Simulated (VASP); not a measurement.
# Geometry relaxation of Ga$_{4}$AsN$_{3}$ (part 3 of 5)

The same run, continued: Ga$_{4}$AsN$_{3}$ (Cm, 8 atoms in the cell); Kohn-Sham DFT of a periodic cell, LDA, VASP PAW LDA potentials, recommended, no spin polarisation (VASP 6.6.1); cutoff 300 eV, 4×4×3 k-mesh, Gaussian smearing of 0.02 eV. 

Geometry of the input (Å; fractional positions):
```
0.0000  -2.4089  -2.4089
2.4089  4.8178  -2.4089
4.8178  -2.4089  2.4089
Ga 0.7500  0.5000  0.2500
Ga 0.5000  -0.0000  0.5000
Ga 0.2500  0.5000  0.7500
Ga 0.0000  0.0000  0.0000
N  0.9375  0.8750  0.3125
N  0.6875  0.3750  0.5625
N  0.4375  0.8750  0.8125
As 0.1875  0.3750  0.0625
```

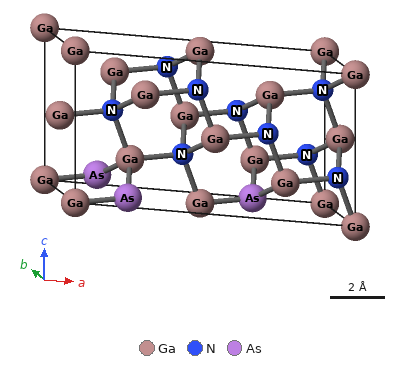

Fig. 1: The structure as given in the input (ball-and-stick view of the cell 2 times as large as that of the calculation, set on its symmetry axes, seen slightly off an axis).

Parts of OUTCAR, continued
```
------------------------ aborting loop because EDIFF is reached ----------------------------------------

  FORCE on cell =-STRESS in cart. coord.  units (eV):
  Direction    XX          YY          ZZ          XY          YZ          ZX
  --------------------------------------------------------------------------------------
  -------------------------------------------------------------------------------------
  Total        4.8583200      4.7653592      4.7653592     -0.2399822     -1.8194842      0.2399823
  in kB       78.9941171     77.4826159     77.4826159     -3.9020044    -29.5840014      3.9020046
  external PRESSURE =      77.9864496 kB  Pullay stress =       0.0000000 kB

 VOLUME and BASIS-vectors are now :
 -----------------------------------------------------------------------------
  energy-cutoff  :      300.00
  volume of cell :       98.54
      direct lattice vectors                 reciprocal lattice vectors
     0.000000000 -2.326898381 -2.326898381     0.054409938 -0.160599067 -0.269157561
     2.296972269  4.618009653 -2.291111272     0.108819875  0.108558494 -0.108558494
     4.597146498 -2.304107628  2.304107628     0.163154201 -0.054241441  0.054241441

 POSITION                                       TOTAL-FORCE (eV/Angst)
 -----------------------------------------------------------------------------------
      2.62568     -0.01480     -2.31210        -0.842716      0.059205     -0.059205
      2.29950     -2.31579     -0.01111         0.433968      0.732707     -0.732707
      4.42843      0.16745     -0.16745         0.214744     -0.998996      0.998996
      6.72754     -0.17878     -2.14811         0.334253      0.149505     -0.149505
      3.45427      1.13713     -3.46403         2.105176      0.554867     -0.554867
      3.44586     -1.15956     -1.16734         0.571257     -0.904489      0.904489
      5.73039      1.14800     -1.14800        -1.287219      0.341606     -0.341606
      1.16258      1.15217     -1.15217        -1.529463      0.065595     -0.065595
 -----------------------------------------------------------------------------------
    total drift:                                0.001456      0.000304     -0.000114

  FREE ENERGIE OF THE ION-ELECTRON SYSTEM (eV)
  ---------------------------------------------------
  free  energy   TOTEN  =       -49.4807686755 eV

  energy  without entropy=      -49.4800223749  energy(sigma->0) =      -49.48039553

--------------------------------------- Ionic step        3  -------------------------------------------

 number of electron      71.9999994 magnetization

------------------------ aborting loop because EDIFF is reached ----------------------------------------

  FORCE on cell =-STRESS in cart. coord.  units (eV):
  Direction    XX          YY          ZZ          XY          YZ          ZX
  --------------------------------------------------------------------------------------
  -------------------------------------------------------------------------------------
  Total        2.3207291      1.7905411      1.7905411     -0.1948302     -0.8601198      0.1948303
  in kB       36.9238971     28.4883541     28.4883541     -3.0998405    -13.6849130      3.0998418
  external PRESSURE =      31.3002018 kB  Pullay stress =       0.0000000 kB

 VOLUME and BASIS-vectors are now :
 -----------------------------------------------------------------------------
  energy-cutoff  :      300.00
  volume of cell :      100.70
      direct lattice vectors                 reciprocal lattice vectors
     0.000000000 -2.340716852 -2.340716852     0.053968452 -0.159748288 -0.267471262
     2.315833837  4.651677377 -2.310960525     0.107936905  0.107722974 -0.107722974
     4.634330045 -2.321766757  2.321766757     0.161843472 -0.053830544  0.053830544

 POSITION                                       TOTAL-FORCE (eV/Angst)
 -----------------------------------------------------------------------------------
      2.58868     -0.01231     -2.32841         0.629040     -0.020343      0.020343
      2.31794     -2.33148     -0.00924         0.322974      0.567354     -0.567354
      4.49429      0.13900     -0.13900        -0.239328     -0.287377      0.287377
      6.81190     -0.14843     -2.19229        -0.159474     -0.316914      0.316914
      3.48106      1.14848     -3.48920         1.673932      0.271895     -0.271895
      3.47408     -1.16713     -1.17359         0.368456     -0.474486      0.474486
      5.77959      1.15752     -1.15752        -1.256896      0.206960     -0.206960
      1.16961      1.16098     -1.16098        -1.338704      0.052912     -0.052912
 -----------------------------------------------------------------------------------
    total drift:                               -0.002046      0.001131     -0.001752

  FREE ENERGIE OF THE ION-ELECTRON SYSTEM (eV)
  ---------------------------------------------------
  free  energy   TOTEN  =       -49.6028684477 eV

  energy  without entropy=      -49.6022346078  energy(sigma->0) =      -49.60255153

[... ionic steps 4 to 25 ...]

--------------------------------------- Ionic step       26  -------------------------------------------

 number of electron      72.0000023 magnetization

------------------------ aborting loop because EDIFF is reached ----------------------------------------

  FORCE on cell =-STRESS in cart. coord.  units (eV):
  Direction    XX          YY          ZZ          XY          YZ          ZX
  --------------------------------------------------------------------------------------
  -------------------------------------------------------------------------------------
  Total       -0.0068990     -0.0029426     -0.0029426     -0.0017200      0.0031504      0.0017200
  in kB       -0.1091947     -0.0465750     -0.0465750     -0.0272241      0.0498633      0.0272241
  external PRESSURE =      -0.0674482 kB  Pullay stress =       0.0000000 kB

 VOLUME and BASIS-vectors are now :
 -----------------------------------------------------------------------------
  energy-cutoff  :      300.00
  volume of cell :      101.23
      direct lattice vectors                 reciprocal lattice vectors
    -0.000000000 -2.323103726 -2.323103726     0.053803652 -0.161865712 -0.268592898
     2.322657385  4.675488339 -2.352384613     0.107607305  0.106727185 -0.106727185
     4.650505180 -2.344427643  2.344427643     0.161286800 -0.053304034  0.053304034

 POSITION                                       TOTAL-FORCE (eV/Angst)
 -----------------------------------------------------------------------------------
      2.65618      0.03975     -2.36285         0.001170     -0.000181      0.000181
      2.38423     -2.27721     -0.04589        -0.002900      0.000261     -0.000261
      4.48678      0.10976     -0.10976        -0.001001      0.001084     -0.001084
      6.78032     -0.18659     -2.13652        -0.004120      0.001197     -0.001197
      3.60703      1.20655     -3.52966        -0.001743      0.001216     -0.001216
      3.49691     -1.15851     -1.16459         0.003619     -0.001673      0.001673
      5.69073      1.16647     -1.16647         0.000032      0.000704     -0.000704
      1.11443      1.14091     -1.14091         0.004944     -0.002607      0.002607
 -----------------------------------------------------------------------------------
    total drift:                               -0.001911      0.001172     -0.000939

  FREE ENERGIE OF THE ION-ELECTRON SYSTEM (eV)
  ---------------------------------------------------
  free  energy   TOTEN  =       -49.9141965302 eV

  energy  without entropy=      -49.9133984060  energy(sigma->0) =      -49.91379747

--------------------------------------- Ionic step       27  -------------------------------------------

 number of electron      72.0000023 magnetization

------------------------ aborting loop because EDIFF is reached ----------------------------------------

  FORCE on cell =-STRESS in cart. coord.  units (eV):
  Direction    XX          YY          ZZ          XY          YZ          ZX
  --------------------------------------------------------------------------------------
  -------------------------------------------------------------------------------------
  Total       -0.0015598      0.0028080      0.0028080     -0.0024572      0.0055455      0.0024572
  in kB       -0.0246886      0.0444432      0.0444432     -0.0388910      0.0877718      0.0388910
  external PRESSURE =       0.0213993 kB  Pullay stress =       0.0000000 kB

 VOLUME and BASIS-vectors are now :
 -----------------------------------------------------------------------------
  energy-cutoff  :      300.00
  volume of cell :      101.23
      direct lattice vectors                 reciprocal lattice vectors
    -0.000000000 -2.323145597 -2.323145597     0.053803843 -0.161861350 -0.268589501
     2.322652094  4.675475997 -2.352330400     0.107607686  0.106728151 -0.106728151
     4.650471855 -2.344397929  2.344397929     0.161287888 -0.053304777  0.053304777

 POSITION                                       TOTAL-FORCE (eV/Angst)
 -----------------------------------------------------------------------------------
      2.65621      0.03968     -2.36283         0.000155      0.000547     -0.000547
      2.38413     -2.27718     -0.04596        -0.001443     -0.000369      0.000369
      4.48684      0.10971     -0.10971        -0.003016      0.002792     -0.002792
      6.78019     -0.18657     -2.13657        -0.002230      0.000567     -0.000567
      3.60697      1.20651     -3.52965        -0.001456      0.001864     -0.001864
      3.49694     -1.15853     -1.16461         0.003136     -0.002003      0.002003
      5.69069      1.16651     -1.16651        -0.000741      0.000099     -0.000099
      1.11447      1.14089     -1.14089         0.005596     -0.003498      0.003498
 -----------------------------------------------------------------------------------
    total drift:                               -0.002111      0.001204     -0.000970

  FREE ENERGIE OF THE ION-ELECTRON SYSTEM (eV)
  ---------------------------------------------------
  free  energy   TOTEN  =       -49.9141976220 eV

  energy  without entropy=      -49.9133993502  energy(sigma->0) =      -49.91379849

--------------------------------------- Ionic step       28  -------------------------------------------

 number of electron      72.0000023 magnetization

 Free energy of the ion-electron system (eV)
  ---------------------------------------------------
  ext. energy  EPLUGINS =         0.00000000
  ---------------------------------------------------
  free energy    TOTEN  =       -49.91420144 eV

  energy without entropy =      -49.91340271  energy(sigma->0) =      -49.91380208

 E-fermi :   7.6784     XC(G=0): -11.9332

 val. band max:        7.6752074586   @ k =   0.0000   0.2500   0.0000
 cond. band min:       7.6939487066   @ k =   0.0000   0.5000   0.0000
 fundamental gap:      0.0187412480
 Fermi energy:         7.6784112817

 k-point     1 :       0.0000    0.0000    0.0000
  band No.  band energies     occupation
      1     -10.5993      2.00000
      2      -9.9393      2.00000
      3      -9.7650      2.00000
      4      -8.6208      2.00000
      5      -8.5282      2.00000
      6      -8.5204      2.00000
      7      -8.4601      2.00000
      8      -8.4457      2.00000
      9      -8.4295      2.00000
     10      -8.4061      2.00000
     11      -8.3995      2.00000
     12      -8.3126      2.00000
     13      -8.3102      2.00000
     14      -8.2842      2.00000
     15      -8.2522      2.00000
     16      -8.2266      2.00000
     17      -8.1958      2.00000
     18      -8.1794      2.00000
     19      -8.1119      2.00000
     20      -8.0678      2.00000
     21      -8.0384      2.00000
     22      -6.7776      2.00000
     23      -6.7280      2.00000
     24      -4.9826      2.00000
     25      -2.0247      2.00000
     26      -0.8912      2.00000
     27      -0.4628      2.00000
     28       2.0061      2.00000
     29       2.1899      2.00000
     30       2.9018      2.00000
     31       3.1235      2.00000
     32       4.1056      2.00000
     33       4.3567      2.00000
     34       5.4757      2.00000
     35       6.1463      2.00000
     36       6.6922      2.00000
     37       7.6715      1.37277
     38       8.6469      0.00000
     39      10.0085      0.00000
     40      11.4326      0.00000
     41      11.8774      0.00000
     42      12.5678      0.00000
     43      13.7161      0.00000

 k-point     2 :       0.2500    0.0000    0.0000
  band No.  band energies     occupation
      1     -10.2879      2.00000
      2      -9.8667      2.00000
      3      -9.7496      2.00000
      4      -8.6370      2.00000
      5      -8.4939      2.00000
      6      -8.4779      2.00000
      7      -8.4518      2.00000
      8      -8.4256      2.00000
      9      -8.4016      2.00000
     10      -8.3712      2.00000
     11      -8.3373      2.00000
     12      -8.3040      2.00000
     13      -8.2713      2.00000
     14      -8.2527      2.00000
     15      -8.2326      2.00000
     16      -8.1830      2.00000
     17      -8.1589      2.00000
     18      -8.1303      2.00000
     19      -8.1071      2.00000
     20      -8.0780      2.00000
     21      -8.0403      2.00000
     22      -6.6365      2.00000
     23      -6.4640      2.00000
     24      -4.4865      2.00000
     25      -1.1817      2.00000
     26      -0.8480      2.00000
     27      -0.5250      2.00000
     28       1.0424      2.00000
     29       1.3476      2.00000
     30       1.9525      2.00000
     31       2.4567      2.00000
     32       3.1571      2.00000
     33       3.3821      2.00000
     34       4.2823      2.00000
     35       4.8580      2.00000
     36       5.4440      2.00000
     37       8.8378      0.00000
     38      10.0736      0.00000
     39      10.6187      0.00000
     40      11.3486      0.00000
     41      11.6909      0.00000
     42      12.3598      0.00000
     43      12.6837      0.00000

 k-point     3 :       0.5000    0.0000    0.0000
  band No.  band energies     occupation
      1     -10.0204      2.00000
      2      -9.8046      2.00000
      3      -9.7566      2.00000
      4      -8.6394      2.00000
      5      -8.5051      2.00000
      6      -8.4855      2.00000
      7      -8.4461      2.00000
      8      -8.3901      2.00000
      9      -8.3611      2.00000
     10      -8.3523      2.00000
     11      -8.3181      2.00000
     12      -8.3089      2.00000
     13      -8.2546      2.00000
     14      -8.2393      2.00000
     15      -8.2088      2.00000
     16      -8.1623      2.00000
     17      -8.1391      2.00000
     18      -8.1313      2.00000
     19      -8.0957      2.00000
     20      -8.0908      2.00000
     21      -6.9141      2.00000
     22      -6.8099      2.00000
     23      -6.4170      2.00000
     24      -4.1402      2.00000
     25      -1.0417      2.00000
     26      -0.8528      2.00000
     27      -0.1981      2.00000
     28      -0.1682      2.00000
     29       1.1173      2.00000
     30       1.4301      2.00000
     31       2.2961      2.00000
     32       2.4662      2.00000
     33       2.8665      2.00000
     34       2.9731      2.00000
     35       3.4014      2.00000
     36       4.7957      2.00000
     37       9.7634      0.00000
     38      10.3354      0.00000
     39      10.7734      0.00000
     40      11.0737      0.00000
     41      11.4265      0.00000
     42      11.9634      0.00000
     43      12.1699      0.00000
```

(Continued in part 4 of 5.)

The LDA cell relaxation behind this (8 atoms in its input) took 4.7 min on 2 MPI ranks of Intel Xeon Platinum 8259CL (Skylake/Cascade Lake). Launch command: `mpirun -np 2 vasp_std > vasp.out`. The host was shared with other jobs, which can slow a run.

Follow-up:

There is a fault in the input of the VASP run above. ENCUT = 300 eV lies below the default cutoff (ENMAX) of the N potential. An incomplete basis shows most in the stress, where it acts as a false pressure (Pulay stress), and so also in a relaxed cell. The usual choice for stresses is about 1.3 times the largest ENMAX.

The run was repeated with this line in the INCAR, all else as before:

```
ENCUT = 520
```

|  | first run | second run |
| --- | --- | --- |
| relaxed volume per atom (Å³) | 12.65 | 13.42 |
| relaxed length of the first cell vector (Å) | 3.286 | 3.358 |
| relaxed length of the second cell vector (Å) | 5.726 | 5.823 |
| relaxed length of the third cell vector (Å) | 5.711 | 5.829 |

With the change the relaxed volume per atom grows by 0.77 Å³ (6.1 %). As far as this setting goes, the second run's values are the better ones. The other settings and the input cell are as before, and weren't tested.

Both runs used VASP 6.6.1, the later one in a build with local bug fixes that don't change this comparison. The second took 19 min on one core of an Intel Xeon Platinum 8375C, on a shared host.
